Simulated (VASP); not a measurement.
## ZnO: geometry relaxation (part 3 of 3)

The same run, continued: ZnO (P6₃mc, 4 atoms in the cell); Kohn-Sham DFT of a periodic cell, LDA, VASP PAW LDA potentials, recommended, no spin polarisation (VASP 6.6.1); cutoff 350 eV, 6×6×4 k-mesh, Gaussian smearing of 0.02 eV. The structure derives from an entry of the Crystallography Open Database.

Geometry of the input (Å; fractional positions):
```
3.1459  0.0000  -0.0000
-1.5730  2.7244  0.0000
0.0000  -0.0000  5.0681
Zn 0.3333  0.6667  0.4999
Zn 0.6667  0.3333  0.9999
O  0.6667  0.3333  0.3791
O  0.3333  0.6667  0.8791
```

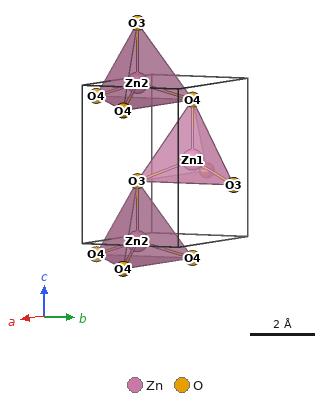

The geometry at step 5, counting from 0 (polyhedral view of the cell of the calculation, seen at an oblique angle; polyhedra are completed across the faces of the cell; atoms are numbered from 1 in the order of the input).

Parts of OUTCAR, continued:
```
--------------------------------------- Ionic step       10  -------------------------------------------

 number of electron      36.0000035 magnetization

------------------------ aborting loop because EDIFF is reached ----------------------------------------

  FORCE on cell =-STRESS in cart. coord.  units (eV):
  Direction    XX          YY          ZZ          XY          YZ          ZX
  --------------------------------------------------------------------------------------
  -------------------------------------------------------------------------------------
  Total       -0.0067182     -0.0067182     -0.0139506      0.0000000      0.0000000      0.0000000
  in kB       -0.2523807     -0.2523807     -0.5240776      0.0000000      0.0000000      0.0000000
  external PRESSURE =      -0.3429463 kB  Pullay stress =       0.0000000 kB

 VOLUME and BASIS-vectors are now :
 -----------------------------------------------------------------------------
  energy-cutoff  :      350.00
  volume of cell :       42.65
      direct lattice vectors                 reciprocal lattice vectors
     3.124746144 -0.000000000 -0.000000000     0.320025997  0.184767096  0.000000000
    -1.562373072  2.706109539  0.000000000    -0.000000000  0.369534191 -0.000000000
    -0.000000000  0.000000000  5.043693192     0.000000000 -0.000000000  0.198267413

 POSITION                                       TOTAL-FORCE (eV/Angst)
 -----------------------------------------------------------------------------------
     -0.00000      1.80407      2.52262         0.000000     -0.000000      0.000582
      1.56237      0.90204      0.00077        -0.000000      0.000000      0.000582
      1.56237      0.90204      1.91084         0.000000     -0.000000     -0.000582
     -0.00000      1.80407      4.43268        -0.000000      0.000000     -0.000582
 -----------------------------------------------------------------------------------
    total drift:                                0.000002     -0.000004     -0.001330

  FREE ENERGIE OF THE ION-ELECTRON SYSTEM (eV)
  ---------------------------------------------------
  free  energy   TOTEN  =       -21.2035845566 eV

  energy  without entropy=      -21.2035845566  energy(sigma->0) =      -21.20358456

--------------------------------------- Ionic step       11  -------------------------------------------

 number of electron      36.0000035 magnetization

 Free energy of the ion-electron system (eV)
  ---------------------------------------------------
  ext. energy  EPLUGINS =         0.00000000
  ---------------------------------------------------
  free energy    TOTEN  =       -21.20358495 eV

  energy without entropy =      -21.20358495  energy(sigma->0) =      -21.20358495

 E-fermi :   2.0493     XC(G=0): -12.0576

 val. band max:        1.9628544587   @ k =   0.0000   0.0000   0.0000
 cond. band min:       2.8604819988   @ k =   0.0000   0.0000   0.0000
 fundamental gap:      0.8976275401
 Fermi energy:         2.0492842096

 k-point     1 :       0.0000    0.0000    0.0000
  band No.  band energies     occupation
      1     -16.8464      2.00000
      2     -15.8947      2.00000
      3      -4.6867      2.00000
      4      -4.4201      2.00000
      5      -4.4201      2.00000
      6      -4.3660      2.00000
      7      -4.1864      2.00000
      8      -4.1864      2.00000
      9      -2.8796      2.00000
     10      -2.8796      2.00000
     11      -2.6044      2.00000
     12      -2.6044      2.00000
     13      -2.2730      2.00000
     14       1.0314      2.00000
     15       1.0314      2.00000
     16       1.8466      2.00000
     17       1.9629      2.00000
     18       1.9629      2.00000
     19       2.8605      0.00000
     20       7.4803      0.00000
     21      10.4471      0.00000
     22      15.2391      0.00000

 k-point     2 :       0.1667    0.0000    0.0000
  band No.  band energies     occupation
      1     -16.6546      2.00000
      2     -15.8135      2.00000
      3      -4.6565      2.00000
      4      -4.4121      2.00000
      5      -4.3225      2.00000
      6      -4.2973      2.00000
      7      -4.1698      2.00000
      8      -4.0444      2.00000
      9      -2.9637      2.00000
     10      -2.8825      2.00000
     11      -2.5889      2.00000
     12      -2.5262      2.00000
     13      -2.2910      2.00000
     14       0.0360      2.00000
     15       0.6200      2.00000
     16       0.8435      2.00000
     17       1.6270      2.00000
     18       1.7433      2.00000
     19       4.3585      0.00000
     20       8.5941      0.00000
     21      10.3387      0.00000
     22      13.0450      0.00000

 k-point     3 :       0.3333   -0.0000    0.0000
  band No.  band energies     occupation
      1     -16.2201      2.00000
      2     -15.6725      2.00000
      3      -4.8995      2.00000
      4      -4.4662      2.00000
      5      -4.1664      2.00000
      6      -4.0032      2.00000
      7      -3.6931      2.00000
      8      -3.6873      2.00000
      9      -3.0325      2.00000
     10      -2.7832      2.00000
     11      -2.5613      2.00000
     12      -2.5331      2.00000
     13      -2.1021      2.00000
     14      -1.5317      2.00000
     15      -0.4485      2.00000
     16      -0.2205      2.00000
     17       0.9858      2.00000
     18       1.2517      2.00000
     19       6.4462      0.00000
     20       9.7549      0.00000
     21      10.0166      0.00000
     22      11.1658      0.00000

 k-point     4 :       0.5000   -0.0000    0.0000
  band No.  band energies     occupation
      1     -15.9438      2.00000
      2     -15.6520      2.00000
      3      -4.8041      2.00000
      4      -4.6995      2.00000
      5      -4.1181      2.00000
      6      -3.7968      2.00000
      7      -3.6486      2.00000
      8      -3.4665      2.00000
      9      -2.8570      2.00000
     10      -2.6536      2.00000
     11      -2.5401      2.00000
     12      -2.4476      2.00000
     13      -2.0241      2.00000
     14      -1.9439      2.00000
     15      -1.2349      2.00000
     16      -0.7063      2.00000
     17       0.4610      2.00000
     18       0.9668      2.00000
     19       8.1161      0.00000
     20       8.8145      0.00000
     21       9.5055      0.00000
     22      11.1010      0.00000

 k-point     5 :       0.1667    0.1667    0.0000
  band No.  band energies     occupation
      1     -16.3407      2.00000
      2     -15.7025      2.00000
      3      -4.7477      2.00000
      4      -4.4926      2.00000
      5      -4.1656      2.00000
      6      -4.1299      2.00000
      7      -3.8599      2.00000
      8      -3.7773      2.00000
      9      -3.0361      2.00000
     10      -2.8617      2.00000
     11      -2.5717      2.00000
     12      -2.4941      2.00000
     13      -2.1470      2.00000
     14      -0.9100      2.00000
     15      -0.5117      2.00000
     16       0.0567      2.00000
     17       1.2058      2.00000
     18       1.2156      2.00000
     19       6.0046      0.00000
     20       9.7703      0.00000
     21      10.4659      0.00000
     22      11.6068      0.00000

 [... the levels of 15 k-points are left out ...]

 k-point    21 :       0.3333    0.3333    0.5000
  band No.  band energies     occupation
      1     -15.7071      2.00000
      2     -15.7071      2.00000
      3      -4.5871      2.00000
      4      -4.5871      2.00000
      5      -4.2854      2.00000
      6      -4.2854      2.00000
      7      -3.5242      2.00000
      8      -3.5242      2.00000
      9      -2.8870      2.00000
     10      -2.8870      2.00000
     11      -2.1889      2.00000
     12      -2.1889      2.00000
     13      -2.0460      2.00000
     14      -2.0460      2.00000
     15      -1.1106      2.00000
     16      -1.1106      2.00000
     17       0.4725      2.00000
     18       0.4725      2.00000
     19       9.9874      0.00000
     20       9.9874      0.00000
     21      10.3031      0.00000
     22      10.3031      0.00000

------------------------ aborting loop because EDIFF is reached ----------------------------------------

  FORCE on cell =-STRESS in cart. coord.  units (eV):
  Direction    XX          YY          ZZ          XY          YZ          ZX
  --------------------------------------------------------------------------------------
  -------------------------------------------------------------------------------------
  Total       -0.0021983     -0.0021983     -0.0016055      0.0000000      0.0000000      0.0000000
  in kB       -0.0825929     -0.0825929     -0.0603231      0.0000000      0.0000000      0.0000000
  external PRESSURE =      -0.0751696 kB  Pullay stress =       0.0000000 kB

 VOLUME and BASIS-vectors are now :
 -----------------------------------------------------------------------------
  energy-cutoff  :      350.00
  volume of cell :       42.64
      direct lattice vectors                 reciprocal lattice vectors
     3.124701456 -0.000000000 -0.000000000     0.320030574  0.184769738  0.000000000
    -1.562350728  2.706070838  0.000000000    -0.000000000  0.369539476 -0.000000000
    -0.000000000  0.000000000  5.043143016     0.000000000 -0.000000000  0.198289043

 POSITION                                       TOTAL-FORCE (eV/Angst)
 -----------------------------------------------------------------------------------
     -0.00000      1.80405      2.52229        -0.000000      0.000000      0.000039
      1.56235      0.90202      0.00072         0.000000     -0.000000      0.000039
      1.56235      0.90202      1.91068        -0.000000     -0.000000     -0.000039
     -0.00000      1.80405      4.43225         0.000000      0.000000     -0.000039
 -----------------------------------------------------------------------------------
    total drift:                                0.000002     -0.000004     -0.000940

  FREE ENERGIE OF THE ION-ELECTRON SYSTEM (eV)
  ---------------------------------------------------
  free  energy   TOTEN  =       -21.2035849508 eV

  energy  without entropy=      -21.2035849508  energy(sigma->0) =      -21.20358495

 reached required accuracy - stopping structural energy minimisation
```

CONTCAR:
```
ZnO
   1.00000000000000
     3.1247014560766524   -0.0000000000000000   -0.0000000000000000
    -1.5623507280383262    2.7060708377697611    0.0000000000000000
    -0.0000000000000000    0.0000000000000000    5.0431430160671411
  Zn              O
     2     2
Direct
     0.3333333300000021    0.6666666699999979    0.5001431628339009
     0.6666666699999979    0.3333333300000021    0.0001431628339008
     0.6666666699999979    0.3333333300000021    0.3788668371661001
     0.3333333300000021    0.6666666699999979    0.8788668371661001

  0.00000000E+00  0.00000000E+00  0.00000000E+00
  0.00000000E+00  0.00000000E+00  0.00000000E+00
  0.00000000E+00  0.00000000E+00  0.00000000E+00
  0.00000000E+00  0.00000000E+00  0.00000000E+00
```

Trajectory as extended XYZ (Å, eV, eV/Å), 11 frames, from step=0 to step=10:
```
4
Lattice="3.1459 0.0000 0.0000 -1.5730 2.7244 0.0000 0.0000 0.0000 5.0681" Properties=species:S:1:pos:R:3:forces:R:3 step=0 energy=-21.19165
Zn    0.0000    1.8163    2.5334    0.0000   0.0000  -0.0004
Zn    1.5730    0.9081    5.0674    0.0000   0.0000  -0.0004
O     1.5730    0.9081    1.9215    0.0000   0.0000   0.0004
O     0.0000    1.8163    4.4555    0.0000   0.0000   0.0004
4
Lattice="3.0963 0.0000 -0.0000 -1.5481 2.6815 0.0000 0.0000 0.0000 4.9929" Properties=species:S:1:pos:R:3:forces:R:3 step=1 energy=-21.17492
Zn    0.0000    1.7876    2.4958    0.0000   0.0000   0.0168
Zn    1.5481    0.8938    4.9923    0.0000   0.0000   0.0168
O     1.5481    0.8938    1.8930    0.0000   0.0000  -0.0168
O     0.0000    1.7876    4.3895    0.0000   0.0000  -0.0168
4
Lattice="3.1264 0.0000 -0.0000 -1.5632 2.7075 0.0000 0.0000 0.0000 5.0385" Properties=species:S:1:pos:R:3:forces:R:3 step=2 energy=-21.20355
Zn    0.0000    1.8050    2.5186    0.0000   0.0000   0.0054
Zn    1.5632    0.9025    5.0378    0.0000   0.0000   0.0054
O     1.5632    0.9025    1.9103    0.0000   0.0000  -0.0054
O     0.0000    1.8050    4.4295    0.0000   0.0000  -0.0054
4
Lattice="3.1260 0.0000 -0.0000 -1.5630 2.7072 0.0000 0.0000 0.0000 5.0379" Properties=species:S:1:pos:R:3:forces:R:3 step=3 energy=-21.20355
Zn    0.0000    1.8048    2.5183    0.0000   0.0000   0.0055
Zn    1.5630    0.9024    5.0372    0.0000   0.0000   0.0055
O     1.5630    0.9024    1.9101    0.0000   0.0000  -0.0055
O     0.0000    1.8048    4.4290    0.0000   0.0000  -0.0055
4
Lattice="3.1259 -0.0000 -0.0000 -1.5630 2.7071 0.0000 -0.0000 0.0000 5.0397" Properties=species:S:1:pos:R:3:forces:R:3 step=4 energy=-21.20356
Zn    0.0000    1.8048    2.5194    0.0000   0.0000   0.0066
Zn    1.5630    0.9024    5.0393    0.0000   0.0000   0.0066
O     1.5630    0.9024    1.9105    0.0000   0.0000  -0.0066
O     0.0000    1.8048    4.4304    0.0000   0.0000  -0.0066
4
Lattice="3.1259 -0.0000 -0.0000 -1.5630 2.7071 0.0000 -0.0000 0.0000 5.0402" Properties=species:S:1:pos:R:3:forces:R:3 step=5 energy=-21.20357
Zn    0.0000    1.8048    2.5197    0.0000   0.0000   0.0069
Zn    1.5630    0.9024    5.0399    0.0000   0.0000   0.0069
O     1.5630    0.9024    1.9107    0.0000   0.0000  -0.0069
O     0.0000    1.8048    4.4308    0.0000   0.0000  -0.0069
4
Lattice="3.1259 -0.0000 -0.0000 -1.5630 2.7071 0.0000 -0.0000 0.0000 5.0412" Properties=species:S:1:pos:R:3:forces:R:3 step=6 energy=-21.20357
Zn    0.0000    1.8048    2.5204    0.0000   0.0000   0.0075
Zn    1.5630    0.9024    5.0410    0.0000   0.0000   0.0075
O     1.5630    0.9024    1.9109    0.0000   0.0000  -0.0075
O     0.0000    1.8048    4.4315    0.0000   0.0000  -0.0075
4
Lattice="3.1257 -0.0000 -0.0000 -1.5628 2.7069 0.0000 -0.0000 0.0000 5.0417" Properties=species:S:1:pos:R:3:forces:R:3 step=7 energy=-21.20357
Zn    0.0000    1.8046    2.5208    0.0000   0.0000   0.0061
Zn    1.5628    0.9023    5.0417    0.0000   0.0000   0.0061
O     1.5628    0.9023    1.9109    0.0000   0.0000  -0.0061
O     0.0000    1.8046    4.4318    0.0000   0.0000  -0.0061
4
Lattice="3.1250 -0.0000 -0.0000 -1.5625 2.7063 0.0000 -0.0000 0.0000 5.0433" Properties=species:S:1:pos:R:3:forces:R:3 step=8 energy=-21.20358
Zn    0.0000    1.8042    2.5222    0.0000   0.0000   0.0017
Zn    1.5625    0.9021    0.0006    0.0000   0.0000   0.0017
O     1.5625    0.9021    1.9109    0.0000   0.0000  -0.0017
O     0.0000    1.8042    4.4325    0.0000   0.0000  -0.0017
4
Lattice="3.1247 -0.0000 -0.0000 -1.5624 2.7061 0.0000 -0.0000 0.0000 5.0437" Properties=species:S:1:pos:R:3:forces:R:3 step=9 energy=-21.20358
Zn    0.0000    1.8041    2.5226    0.0000   0.0000   0.0006
Zn    1.5624    0.9020    0.0008    0.0000   0.0000   0.0006
O     1.5624    0.9020    1.9108    0.0000   0.0000  -0.0006
O     0.0000    1.8041    4.4327    0.0000   0.0000  -0.0006
4
Lattice="3.1247 -0.0000 -0.0000 -1.5624 2.7061 0.0000 -0.0000 0.0000 5.0431" Properties=species:S:1:pos:R:3:forces:R:3 step=10 energy=-21.20358
Zn    0.0000    1.8040    2.5223    0.0000   0.0000   0.0000
Zn    1.5624    0.9020    0.0007    0.0000   0.0000   0.0000
O     1.5624    0.9020    1.9107    0.0000   0.0000   0.0000
O     0.0000    1.8040    4.4323    0.0000   0.0000   0.0000
```

Results in brief:

```tsv
quantity	value
outcome	converged
space group (tolerance 0.01 Å)	P6₃mc (186)
electrons treated	36
free energy	−21.2036 eV
gap on the k-point mesh	0.90 eV
pressure	−0.01 GPa
final volume	42.64 Å³
largest force (length of the vector) at the end	under 0.001 eV/Å
final cell	a = 3.125 Å, b = 3.125 Å, c = 5.043 Å, α = 90.00°, β = 90.00°, γ = 120.00°
wall time	45 s
peak memory	0.1 GiB
```

Hardware: one MPI rank of AMD EPYC 7R13 (Zen 3). The host was shared with other jobs.

A second look at the settings:

A setting needs another look in the VASP run above. ENCUT = 350 eV lies below the default cutoff (ENMAX) of the O potential. An incomplete basis shows most in the stress, where it acts as a false pressure (Pulay stress), and so also in a relaxed cell. The usual choice for stresses is about 1.3 times the largest ENMAX.

So the calculation was run again with this line in the INCAR, and nothing else changed:

```
ENCUT = 520
```

|  | first run | second run |
| --- | --- | --- |
| relaxed volume per atom (Å³) | 10.66 | 11.42 |
| relaxed length of the first cell vector (Å) | 3.125 | 3.196 |
| relaxed length of the third cell vector (Å) | 5.043 | 5.165 |
| gap on the k mesh (eV) | 0.90 | 0.80 |

With the change the relaxed volume per atom grows by 0.76 Å³ (7.1 %) and the gap falls by 0.10 eV. As far as this setting goes, the second run's values are the better ones. The other settings and the input cell are as before, and weren't tested.

Both runs used VASP 6.6.1, the later one in a build with local bug fixes that don't change this comparison. The second took 85 s on one core of an Intel Xeon 6975P-C, on a shared host.

The run was launched with:

```sh
cat potpaw_LDA.64/Zn/POTCAR potpaw_LDA.64/O/POTCAR > POTCAR
mpirun -np 1 vasp_std > vasp.out
```
